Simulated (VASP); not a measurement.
Run report: ZrC, geometry relaxation (part 2 of 2)

The same run, continued: ZrC (Fm-3m, 2 atoms in the cell); Kohn-Sham DFT of a periodic cell, PBE, VASP PAW PBE potentials, recommended, no spin polarisation (VASP 6.6.1); cutoff 250 eV, 16×16×16 k-mesh, Gaussian smearing of 0.1 eV. The structure derives from an entry of the Crystallography Open Database.

Geometry of the input (Å; fractional positions):
```
-0.0000  2.3193  2.3193
2.3193  0.0000  2.3193
2.3193  2.3193  -0.0000
Zr 0.5000  0.5000  0.5000
C  0.0000  0.0000  0.0000
```

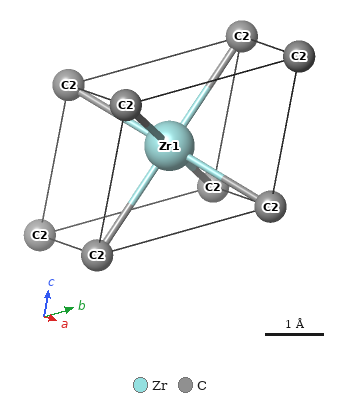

Figure 1. The geometry at step 1, counting from 0 (ball-and-stick view of the cell of the calculation, seen slightly off an axis; atoms are numbered from 1 in the order of the input).

### Parts of OUTCAR, continued
```
   IVDW    =     0    specifies the selected vdW correction
   LEPSILON=     F    determine dielectric tensor
   LRPA    =     F    only Hartree local field effects (RPA)
 conjugate gradient relaxation of ions
 non-spin polarized calculation
 Gauss-broadening in eV      SIGMA  =   0.10
  energy-cutoff  :      250.00
  volume of cell :       24.95
 maximum number of plane-waves:       232
 NGX is ok and might be reduce to    18
   NGX =  9   NGY =  9   NGZ =  9

--------------------------------------- Ionic step        1  -------------------------------------------

 number of electron      16.0000001 magnetization

 Free energy of the ion-electron system (eV)
  ---------------------------------------------------
  ext. energy  EPLUGINS =         0.00000000
  ---------------------------------------------------
  free energy    TOTEN  =       -19.46034707 eV

  energy without entropy =      -19.45876861  energy(sigma->0) =      -19.45955784

------------------------ aborting loop because EDIFF is reached ----------------------------------------

  FORCE on cell =-STRESS in cart. coord.  units (eV):
  Direction    XX          YY          ZZ          XY          YZ          ZX
  --------------------------------------------------------------------------------------
  -------------------------------------------------------------------------------------
  Total       -0.2963367     -0.2963367     -0.2963367     -0.0000000     -0.0000000      0.0000000
  in kB      -19.0269795    -19.0269795    -19.0269795     -0.0000000     -0.0000000      0.0000000
  external PRESSURE =     -19.0269795 kB  Pullay stress =       0.0000000 kB

 VOLUME and BASIS-vectors are now :
 -----------------------------------------------------------------------------
  energy-cutoff  :      250.00
  volume of cell :       24.95
      direct lattice vectors                 reciprocal lattice vectors
     0.000000000  2.319345280  2.319345280    -0.215578079  0.215578079  0.215578079
     2.319345280  0.000000000  2.319345280     0.215578079 -0.215578079  0.215578079
     2.319345280  2.319345280  0.000000000     0.215578079  0.215578079 -0.215578079

 POSITION                                       TOTAL-FORCE (eV/Angst)
 -----------------------------------------------------------------------------------
      2.31935      2.31935      2.31935        -0.000000      0.000000     -0.000000
      0.00000      0.00000      0.00000         0.000000     -0.000000      0.000000
 -----------------------------------------------------------------------------------
    total drift:                               -0.000000     -0.000000     -0.000000

  FREE ENERGIE OF THE ION-ELECTRON SYSTEM (eV)
  ---------------------------------------------------
  free  energy   TOTEN  =       -19.4603470696 eV

  energy  without entropy=      -19.4587686101  energy(sigma->0) =      -19.45955784

--------------------------------------- Ionic step        2  -------------------------------------------

 number of electron      16.0000000 magnetization

------------------------ aborting loop because EDIFF is reached ----------------------------------------

  FORCE on cell =-STRESS in cart. coord.  units (eV):
  Direction    XX          YY          ZZ          XY          YZ          ZX
  --------------------------------------------------------------------------------------
  -------------------------------------------------------------------------------------
  Total        0.6779930      0.6779930      0.6779930      0.0000000      0.0000000      0.0000000
  in kB       44.4791079     44.4791079     44.4791079      0.0000000      0.0000000      0.0000000
  external PRESSURE =      44.4791079 kB  Pullay stress =       0.0000000 kB

 VOLUME and BASIS-vectors are now :
 -----------------------------------------------------------------------------
  energy-cutoff  :      250.00
  volume of cell :       24.42
      direct lattice vectors                 reciprocal lattice vectors
    -0.000000000  2.302766518  2.302766518    -0.217130133  0.217130133  0.217130133
     2.302766518 -0.000000000  2.302766518     0.217130133 -0.217130133  0.217130133
     2.302766518  2.302766518  0.000000000     0.217130133  0.217130133 -0.217130133

 POSITION                                       TOTAL-FORCE (eV/Angst)
 -----------------------------------------------------------------------------------
      2.30277      2.30277      2.30277         0.000000     -0.000000      0.000000
      2.30277      4.60553      2.30277        -0.000000      0.000000     -0.000000
 -----------------------------------------------------------------------------------
    total drift:                               -0.000000     -0.000000     -0.000000

  FREE ENERGIE OF THE ION-ELECTRON SYSTEM (eV)
  ---------------------------------------------------
  free  energy   TOTEN  =       -19.4563116083 eV

  energy  without entropy=      -19.4548465048  energy(sigma->0) =      -19.45557906

--------------------------------------- Ionic step        3  -------------------------------------------

 number of electron      16.0000001 magnetization

 Free energy of the ion-electron system (eV)
  ---------------------------------------------------
  ext. energy  EPLUGINS =         0.00000000
  ---------------------------------------------------
  free energy    TOTEN  =       -19.46133405 eV

  energy without entropy =      -19.45979164  energy(sigma->0) =      -19.46056285

 E-fermi :  10.1984     XC(G=0): -12.3690

 val. band max:       10.1809241775   @ k =   0.3750   0.3125   0.0000
 cond. band min:      10.2621821502   @ k =   0.4375   0.4375   0.0000
 fundamental gap:      0.0812579727
 Fermi energy:        10.1983836463

 k-point     1 :       0.0000    0.0000    0.0000
  band No.  band energies     occupation
      1     -37.6999      2.00000
      2     -15.3999      2.00000
      3     -15.3999      2.00000
      4     -15.3999      2.00000
      5      -1.3885      2.00000
      6      11.1806      0.00000
      7      11.1806      0.00000
      8      11.1806      0.00000
      9      11.2954      0.00000
     10      11.2954      0.00000
     11      11.2954      0.00000
     12      13.1328      0.00000

 k-point     2 :       0.0625    0.0000    0.0000
  band No.  band energies     occupation
      1     -37.6954      2.00000
      2     -15.4419      2.00000
      3     -15.4034      2.00000
      4     -15.4034      2.00000
      5      -1.2959      2.00000
      6      10.3979      0.00478
      7      10.5736      0.00000
      8      10.5736      0.00000
      9      11.5268      0.00000
     10      11.5268      0.00000
     11      11.9057      0.00000
     12      13.6800      0.00000

 k-point     3 :       0.1250    0.0000    0.0000
  band No.  band energies     occupation
      1     -37.6815      2.00000
      2     -15.5607      2.00000
      3     -15.4133      2.00000
      4     -15.4133      2.00000
      5      -1.0195      2.00000
      6       9.4097      2.00000
      7       9.7694      2.00000
      8       9.7694      2.00000
      9      11.8328      0.00000
     10      11.8328      0.00000
     11      12.3468      0.00000
     12      14.7896      0.00000

 k-point     4 :       0.1875    0.0000    0.0000
  band No.  band energies     occupation
      1     -37.6613      2.00000
      2     -15.7334      2.00000
      3     -15.4282      2.00000
      4     -15.4282      2.00000
      5      -0.5913      2.00000
      6       8.3719      2.00000
      7       8.9895      2.00000
      8       8.9895      2.00000
      9      12.2797      0.00000
     10      12.2797      0.00000
     11      12.7023      0.00000
     12      16.0543      0.00000

 k-point     5 :       0.2500    0.0000    0.0000
  band No.  band energies     occupation
      1     -37.6370      2.00000
      2     -15.9301      2.00000
      3     -15.4456      2.00000
      4     -15.4456      2.00000
      5      -0.0530      2.00000
      6       7.3657      2.00000
      7       8.3234      2.00000
      8       8.3234      2.00000
      9      12.8623      0.00000
     10      12.8623      0.00000
     11      13.1075      0.00000
     12      17.3689      0.00000

 [... the levels of 18 k-points are left out ...]

 k-point    24 :      -0.0625    0.0625    0.0000
  band No.  band energies     occupation
      1     -37.6873      2.00000
      2     -15.5003      2.00000
      3     -15.4260      2.00000
      4     -15.4014      2.00000
      5      -1.1412      2.00000
      6       9.7962      2.00000
      7       9.9900      1.99679
      8      10.1405      1.58737
      9      11.4468      0.00000
     10      12.1225      0.00000
     11      12.2281      0.00000
     12      13.8101      0.00000

 [... further k-points ...]

------------------------ aborting loop because EDIFF is reached ----------------------------------------

  FORCE on cell =-STRESS in cart. coord.  units (eV):
  Direction    XX          YY          ZZ          XY          YZ          ZX
  --------------------------------------------------------------------------------------
  -------------------------------------------------------------------------------------
  Total       -0.0007564     -0.0007564     -0.0007564      0.0000000      0.0000000     -0.0000000
  in kB       -0.0488891     -0.0488891     -0.0488891      0.0000000      0.0000000     -0.0000000
  external PRESSURE =      -0.0488891 kB  Pullay stress =       0.0000000 kB

 VOLUME and BASIS-vectors are now :
 -----------------------------------------------------------------------------
  energy-cutoff  :      250.00
  volume of cell :       24.79
      direct lattice vectors                 reciprocal lattice vectors
    -0.000000000  2.314245474  2.314245474    -0.216053139  0.216053139  0.216053139
     2.314245474 -0.000000000  2.314245474     0.216053139 -0.216053139  0.216053139
     2.314245474  2.314245474  0.000000000     0.216053139  0.216053139 -0.216053139

 POSITION                                       TOTAL-FORCE (eV/Angst)
 -----------------------------------------------------------------------------------
      2.31425      2.31425      2.31425        -0.000000      0.000000     -0.000000
      0.00000     -0.00000      0.00000         0.000000     -0.000000      0.000000
 -----------------------------------------------------------------------------------
    total drift:                               -0.000000     -0.000000     -0.000000

  FREE ENERGIE OF THE ION-ELECTRON SYSTEM (eV)
  ---------------------------------------------------
  free  energy   TOTEN  =       -19.4613340502 eV

  energy  without entropy=      -19.4597916401  energy(sigma->0) =      -19.46056285

 reached required accuracy - stopping structural energy minimisation
```

### CONTCAR
```
ZrC
   1.00000000000000
    -0.0000000000000000    2.3142454742800016    2.3142454742800016
     2.3142454742800016   -0.0000000000000000    2.3142454742800016
     2.3142454742800016    2.3142454742800016    0.0000000000000000
  Zr              C
     1     1
Direct
     0.5000000000000000    0.5000000000000000    0.5000000000000000
     0.0000000000000000    0.0000000000000000    0.0000000000000000

  0.00000000E+00  0.00000000E+00  0.00000000E+00
  0.00000000E+00  0.00000000E+00  0.00000000E+00
```

### Trajectory as extended XYZ (Å, eV, eV/Å), 3 frames, from step=0 to step=2
```
2
Lattice="0.0000 2.3193 2.3193 2.3193 0.0000 2.3193 2.3193 2.3193 0.0000" Properties=species:S:1:pos:R:3:forces:R:3 step=0 energy=-19.46035
Zr    2.3193    2.3193    2.3193    0.0000   0.0000   0.0000
C     0.0000    0.0000    0.0000    0.0000   0.0000   0.0000
2
Lattice="-0.0000 2.3028 2.3028 2.3028 -0.0000 2.3028 2.3028 2.3028 0.0000" Properties=species:S:1:pos:R:3:forces:R:3 step=1 energy=-19.45631
Zr    2.3028    2.3028    2.3028    0.0000   0.0000   0.0000
C     2.3028    4.6055    2.3028    0.0000   0.0000   0.0000
2
Lattice="-0.0000 2.3142 2.3142 2.3142 -0.0000 2.3142 2.3142 2.3142 0.0000" Properties=species:S:1:pos:R:3:forces:R:3 step=2 energy=-19.46133
Zr    2.3142    2.3142    2.3142    0.0000   0.0000   0.0000
C     0.0000    0.0000    0.0000    0.0000   0.0000   0.0000
```

### Summary

```tsv
quantity	value
outcome	converged
space group (tolerance 0.01 Å)	Fm-3m (225)
electrons treated	16
free energy	−19.4613 eV
gap on the k-point mesh	none (metallic)
pressure	0.00 GPa
final volume	24.79 Å³
largest force (length of the vector) at the end	under 0.001 eV/Å
final cell	a = 3.273 Å, b = 3.273 Å, c = 3.273 Å, α = 60.00°, β = 60.00°, γ = 60.00°
wall time	28 s
peak memory	0.13 GiB
```

Hardware used: one MPI rank of Intel Xeon Platinum 8488C (Sapphire Rapids). The host was shared with other jobs.

A closer look at the VASP input:

There is a fault in the input of the VASP run above. ENCUT = 250 eV lies below the default cutoff (ENMAX) of the C potential. An incomplete basis shows most in the stress, where it acts as a false pressure (Pulay stress), and so also in a relaxed cell. The usual choice for stresses is about 1.3 times the largest ENMAX.

The run was repeated with this line in the INCAR, and nothing else changed:

```
ENCUT = 520
```

|  | first run | second run |
| --- | --- | --- |
| relaxed volume per atom (Å³) | 12.39 | 13.07 |
| relaxed length of the first cell vector (Å) | 3.273 | 3.331 |

With the change the relaxed volume per atom grows by 0.68 Å³ (5.5 %). As far as this setting goes, the second run's values are the better ones. The other settings and the input cell are as before, and weren't tested.

Both runs used VASP 6.6.1, the later one in a build with local bug fixes that don't change this comparison. The second took 55 s on one core of an Intel Xeon 6975P-C, on a shared host.

Command line:

```sh
cat potpaw_PBE.64/Zr_sv/POTCAR potpaw_PBE.64/C/POTCAR > POTCAR
mpirun -np 1 vasp_std > vasp.out
```
